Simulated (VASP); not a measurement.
## Single-point calculation, with input and output: ZnCu₂SnS₄ (part 2 of 2)

ZnCu₂SnS₄ (8 atoms in the cell); Kohn-Sham DFT of a periodic cell, PBE, VASP PAW PBE potentials, recommended, no spin polarisation (VASP 6.6.1); cutoff 450 eV, 6×6×6 k-mesh, methfessel-paxton of 0.1 eV. The structure derives from an entry of the Crystallography Open Database.

Geometry of the input (Å; fractional positions):
```
0.0000  -5.4740  0.0000
-5.4740  0.0000  0.0000
2.7370  2.7370  -5.4647
Zn 0.7500  0.2500  0.5000
Cu 0.0000  0.0000  0.0000
Cu 0.2500  0.7500  0.5000
Sn 0.5000  0.5000  0.0000
S  0.6287  0.1051  0.7414
S  0.8949  0.8873  0.2586
S  0.1127  0.6363  0.7414
S  0.3637  0.3713  0.2586
```

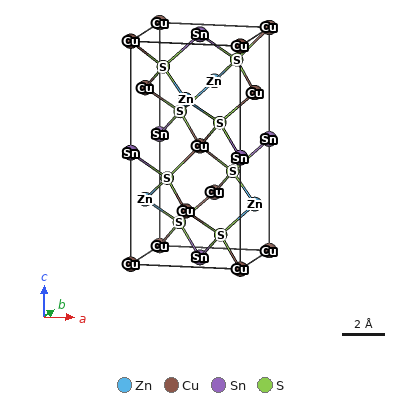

*The input geometry (ball-and-stick view of the cell 2 times as large as that of the calculation, set on its symmetry axes, seen slightly off an axis).*

**Parts of OUTCAR, continued**
```
 k-point     1 :       0.0000    0.0000    0.0000
  band No.  band energies     occupation
      1     -17.5803      2.00000
      2     -17.5767      2.00000
      3     -17.5766      2.00000
      4     -17.5095      2.00000
      5     -17.5050      2.00000
      6      -9.7005      2.00000
      7      -8.2803      2.00000
      8      -8.2682      2.00000
      9      -8.2682      2.00000
     10      -3.2724      2.00000
     11      -2.4127      2.00000
     12      -2.3467      2.00000
     13      -2.3467      2.00000
     14      -2.3465      2.00000
     15      -2.2455      2.00000
     16      -0.9342      2.00000
     17      -0.3428      2.00000
     18      -0.1733      2.00000
     19       0.3200      2.00000
     20       0.3233      2.00000
     21       0.3233      2.00000
     22       0.9528      2.00000
     23       0.9528      2.00000
     24       1.4214      2.00000
     25       1.4214      2.00000
     26       1.4504      2.00000
     27       2.5616      2.00000
     28       2.6555      2.00000
     29       2.8366      2.00000
     30       3.0724      2.00000
     31       3.0951      2.00000
     32       3.0951      2.00000
     33       3.2590      2.00000
     34       4.6070      1.92145
     35       4.6070      1.92143
     36       4.6722      1.08524
     37       4.7492      0.06689
     38       6.6399     -0.00000
     39       7.3539      0.00000
     40       8.3193      0.00000
     41       8.3193      0.00000
     42       9.5065      0.00000
     43       9.6645      0.00000
     44       9.9581      0.00000
     45       9.9581      0.00000
     46      10.2768      0.00000

 k-point     2 :       0.1667    0.0000    0.0000
  band No.  band energies     occupation
      1     -17.5804      2.00000
      2     -17.5768      2.00000
      3     -17.5766      2.00000
      4     -17.5094      2.00000
      5     -17.5049      2.00000
      6      -9.6109      2.00000
      7      -8.3436      2.00000
      8      -8.3137      2.00000
      9      -8.2933      2.00000
     10      -3.2342      2.00000
     11      -2.3893      2.00000
     12      -2.3730      2.00000
     13      -2.3532      2.00000
     14      -2.3359      2.00000
     15      -2.2329      2.00000
     16      -0.9661      2.00000
     17      -0.4411      2.00000
     18      -0.1758      2.00000
     19       0.1450      2.00000
     20       0.4672      2.00000
     21       0.5919      2.00000
     22       0.8726      2.00000
     23       0.9552      2.00000
     24       1.3309      2.00000
     25       1.3944      2.00000
     26       1.5359      2.00000
     27       2.6277      2.00000
     28       2.7256      2.00000
     29       2.8578      2.00000
     30       2.9683      2.00000
     31       3.0506      2.00000
     32       3.2112      2.00000
     33       3.3304      2.00000
     34       3.9800      2.00000
     35       4.3987      2.00059
     36       4.5648      2.06732
     37       5.4616     -0.00000
     38       7.0301      0.00000
     39       7.5666      0.00000
     40       8.1010      0.00000
     41       8.1918      0.00000
     42       9.3462      0.00000
     43       9.7422      0.00000
     44       9.9223      0.00000
     45      10.0233      0.00000
     46      10.2999      0.00000

 k-point     3 :       0.3333    0.0000    0.0000
  band No.  band energies     occupation
      1     -17.5806      2.00000
      2     -17.5769      2.00000
      3     -17.5766      2.00000
      4     -17.5091      2.00000
      5     -17.5048      2.00000
      6      -9.3667      2.00000
      7      -8.5767      2.00000
      8      -8.3800      2.00000
      9      -8.3311      2.00000
     10      -3.1569      2.00000
     11      -2.4098      2.00000
     12      -2.3794      2.00000
     13      -2.3384      2.00000
     14      -2.3170      2.00000
     15      -2.2045      2.00000
     16      -0.9561      2.00000
     17      -0.4994      2.00000
     18      -0.2025      2.00000
     19       0.2346      2.00000
     20       0.3884      2.00000
     21       0.5774      2.00000
     22       0.7832      2.00000
     23       1.0001      2.00000
     24       1.2850      2.00000
     25       1.3865      2.00000
     26       1.6347      2.00000
     27       2.7600      2.00000
     28       2.8118      2.00000
     29       2.8904      2.00000
     30       2.9383      2.00000
     31       3.0805      2.00000
     32       3.2956      2.00000
     33       3.4246      2.00000
     34       3.7020      2.00000
     35       3.9535      2.00000
     36       4.3425      2.00002
     37       5.9517     -0.00000
     38       7.5931      0.00000
     39       7.8630      0.00000
     40       7.9993      0.00000
     41       8.4538      0.00000
     42       9.3945      0.00000
     43       9.7947      0.00000
     44       9.8748      0.00000
     45      10.3820      0.00000
     46      10.6112      0.00000

 k-point     4 :       0.5000    0.0000    0.0000
  band No.  band energies     occupation
      1     -17.5807      2.00000
      2     -17.5770      2.00000
      3     -17.5766      2.00000
      4     -17.5090      2.00000
      5     -17.5047      2.00000
      6      -9.1293      2.00000
      7      -8.8149      2.00000
      8      -8.4094      2.00000
      9      -8.3493      2.00000
     10      -3.1185      2.00000
     11      -2.4198      2.00000
     12      -2.3889      2.00000
     13      -2.3249      2.00000
     14      -2.3049      2.00000
     15      -2.1867      2.00000
     16      -0.8964      2.00000
     17      -0.5068      2.00000
     18      -0.1937      2.00000
     19       0.0861      2.00000
     20       0.3973      2.00000
     21       0.4924      2.00000
     22       0.8937      2.00000
     23       1.0574      2.00000
     24       1.2104      2.00000
     25       1.3916      2.00000
     26       1.6366      2.00000
     27       2.7826      2.00000
     28       2.8094      2.00000
     29       2.8995      2.00000
     30       3.0048      2.00000
     31       3.1153      2.00000
     32       3.4066      2.00000
     33       3.5256      2.00000
     34       3.5894      2.00000
     35       3.6837      2.00000
     36       4.1833      2.00000
     37       6.1217     -0.00000
     38       7.7218      0.00000
     39       7.9056      0.00000
     40       8.6997      0.00000
     41       8.7779      0.00000
     42       9.3184      0.00000
     43       9.6593      0.00000
     44       9.9827      0.00000
     45      10.2863      0.00000
     46      10.7479      0.00000

 k-point     5 :       0.1667    0.1667    0.0000
  band No.  band energies     occupation
      1     -17.5805      2.00000
      2     -17.5767      2.00000
      3     -17.5767      2.00000
      4     -17.5093      2.00000
      5     -17.5049      2.00000
      6      -9.4929      2.00000
      7      -8.4199      2.00000
      8      -8.3531      2.00000
      9      -8.3458      2.00000
     10      -3.2338      2.00000
     11      -2.3943      2.00000
     12      -2.3861      2.00000
     13      -2.3357      2.00000
     14      -2.3215      2.00000
     15      -2.2108      2.00000
     16      -1.0493      2.00000
     17      -0.5586      2.00000
     18      -0.0113      2.00000
     19       0.2469      2.00000
     20       0.3533      2.00000
     21       0.6610      2.00000
     22       0.8941      2.00000
     23       1.0058      2.00000
     24       1.2618      2.00000
     25       1.4810      2.00000
     26       1.5394      2.00000
     27       2.6620      2.00000
     28       2.7992      2.00000
     29       2.8798      2.00000
     30       2.9523      2.00000
     31       3.0859      2.00000
     32       3.2373      2.00000
     33       3.3658      2.00000
     34       3.7179      2.00000
     35       4.4197      2.00165
     36       4.4583      2.00829
     37       5.5567     -0.00000
     38       7.2693      0.00000
     39       7.4705      0.00000
     40       7.8079      0.00000
     41       8.1971      0.00000
     42       9.4025      0.00000
     43       9.7285      0.00000
     44       9.9144      0.00000
     45      10.1472      0.00000
     46      10.3045      0.00000

 [... the levels of 18 k-points are left out ...]

 k-point    24 :       0.3333    0.1667    0.1667
  band No.  band energies     occupation
      1     -17.5807      2.00000
      2     -17.5769      2.00000
      3     -17.5766      2.00000
      4     -17.5090      2.00000
      5     -17.5048      2.00000
      6      -9.0801      2.00000
      7      -8.7002      2.00000
      8      -8.5905      2.00000
      9      -8.3502      2.00000
     10      -3.2165      2.00000
     11      -2.4617      2.00000
     12      -2.4114      2.00000
     13      -2.3165      2.00000
     14      -2.2727      2.00000
     15      -2.1077      2.00000
     16      -1.0483      2.00000
     17      -0.5298      2.00000
     18      -0.2907      2.00000
     19       0.3090      2.00000
     20       0.5811      2.00000
     21       0.7364      2.00000
     22       0.8406      2.00000
     23       1.0334      2.00000
     24       1.3088      2.00000
     25       1.4830      2.00000
     26       1.5237      2.00000
     27       2.7591      2.00000
     28       2.7755      2.00000
     29       2.8801      2.00000
     30       2.9881      2.00000
     31       3.1901      2.00000
     32       3.2868      2.00000
     33       3.5409      2.00000
     34       3.7941      2.00000
     35       3.8259      2.00000
     36       4.1938      2.00000
     37       5.8306     -0.00000
     38       7.3136      0.00000
     39       7.6490      0.00000
     40       8.1701      0.00000
     41       8.3694      0.00000
     42       9.1279      0.00000
     43       9.6899      0.00000
     44      10.1748      0.00000
     45      10.4258      0.00000
     46      10.6580      0.00000

 [... further k-points ...]

------------------------ aborting loop because EDIFF is reached ----------------------------------------

  FORCE on cell =-STRESS in cart. coord.  units (eV):
  Direction    XX          YY          ZZ          XY          YZ          ZX
  --------------------------------------------------------------------------------------
  -------------------------------------------------------------------------------------
  Total       -0.1456022     -0.1456022     -0.1011743     -0.0000002      0.0000000     -0.0000000
  in kB       -1.4246554     -1.4246554     -0.9899470     -0.0000020      0.0000000     -0.0000000
  external PRESSURE =      -1.2797526 kB  Pullay stress =       0.0000000 kB

 VOLUME and BASIS-vectors are now :
 -----------------------------------------------------------------------------
  energy-cutoff  :      450.00
  volume of cell :      163.75
      direct lattice vectors                 reciprocal lattice vectors
     0.000000000 -5.473964000  0.000000000     0.000000000 -0.182682970 -0.091496632
    -5.473964000  0.000000000  0.000000000    -0.182682970  0.000000000 -0.091496632
     2.736982000  2.736982000 -5.464682000     0.000000000  0.000000000 -0.182993265

 POSITION                                       TOTAL-FORCE (eV/Angst)
 -----------------------------------------------------------------------------------
      0.00000     -2.73698     -2.73234        -0.000000      0.000000      0.000000
      0.00000      0.00000      0.00000        -0.000000      0.000000      0.000000
     -2.73698      0.00000     -2.73234        -0.000000      0.000000      0.000000
     -2.73698     -2.73698      0.00000        -0.000000      0.000000      0.000000
      1.45391     -1.41239     -4.05165        -0.002682     -0.000845     -0.011625
     -4.14937     -4.19090     -1.41303        -0.000845      0.002682      0.011625
     -1.45391      1.41239     -4.05165         0.002682      0.000845     -0.011625
     -1.32459     -1.28307     -1.41303         0.000845     -0.002682      0.011625
 -----------------------------------------------------------------------------------
    total drift:                               -0.000157     -0.000110     -0.000109

  FREE ENERGIE OF THE ION-ELECTRON SYSTEM (eV)
  ---------------------------------------------------
  free  energy   TOTEN  =       -32.6001107106 eV

  energy  without entropy=      -32.6008766867  energy(sigma->0) =      -32.60036604
```

**CONTCAR**
```
ZnCu2SnS4
   1.00000000000000
     0.0000000000000000   -5.4739639999999996    0.0000000000000000
    -5.4739639999999996    0.0000000000000000    0.0000000000000000
     2.7369819999999998    2.7369819999999998   -5.4646819999999998
  Zn              Cu              Sn              S
     1     2     1     4
Direct
     0.7500000000000000    0.2500000000000000    0.5000000000000000
     0.0000000000000000    0.0000000000000000    0.0000000000000000
     0.2500000000000000    0.7500000000000000    0.5000000000000000
     0.5000000000000000    0.5000000000000000    0.0000000000000000
     0.6287319999999994    0.1051069999999967    0.7414249999999996
     0.8948930000000033    0.8873069999999998    0.2585750000000004
     0.1126930000000002    0.6363180000000028    0.7414249999999996
     0.3636819999999972    0.3712680000000006    0.2585750000000004

  0.00000000E+00  0.00000000E+00  0.00000000E+00
  0.00000000E+00  0.00000000E+00  0.00000000E+00
  0.00000000E+00  0.00000000E+00  0.00000000E+00
  0.00000000E+00  0.00000000E+00  0.00000000E+00
  0.00000000E+00  0.00000000E+00  0.00000000E+00
  0.00000000E+00  0.00000000E+00  0.00000000E+00
  0.00000000E+00  0.00000000E+00  0.00000000E+00
  0.00000000E+00  0.00000000E+00  0.00000000E+00
```

**Key numbers**

```csv
quantity,value
outcome,converged
space group (tolerance 0.01 Å),I-4 (82)
electrons treated,72
free energy,−32.6001 eV
Fermi energy,4.677 eV
gap on the k-point mesh,0.08 eV
pressure,−0.13 GPa
largest force (length of the vector),0.012 eV/Å
wall time,73 s
peak memory,0.26 GiB
```

Hardware: one MPI rank of Intel Xeon 6975P-C (Granite Rapids). The host was shared with other jobs.

Checking the settings:

There is a warning in the output of the VASP run above:

```
You have a (more or less) 'small supercell' and for smaller cells
it is recommended to use the reciprocal-space projection scheme!
The real-space optimization is not efficient for small cells and it
is also less accurate ...
Therefore, set LREAL=.FALSE. in the INCAR file.
```

LREAL = Auto evaluates the projectors on a real-space grid. That approximation is meant to save time in large cells, and LREAL = .FALSE. avoids its error.

The run was repeated with this line in the INCAR, and nothing else changed:

```
LREAL = .FALSE.
```

The warning no longer appears.

|  | first run | second run |
| --- | --- | --- |
| energy per atom, σ → 0 (eV) | -4.0750 | -4.0746 |
| pressure (GPa) | -0.13 | -0.13 |
| largest force on an atom (eV/Å) | 0.012 | 0.005 |

Here the changes are small in absolute terms, which could only be known by checking.

Both runs used VASP 6.6.1, the later one in a build with local bug fixes. The second took 185 s on one core of an Intel Xeon Platinum 8375C, on a shared host.

Command line:

```sh
cat potpaw_PBE.64/Zn/POTCAR potpaw_PBE.64/Cu/POTCAR potpaw_PBE.64/Sn_d/POTCAR potpaw_PBE.64/S/POTCAR > POTCAR
mpirun -np 1 vasp_std > vasp.out
```
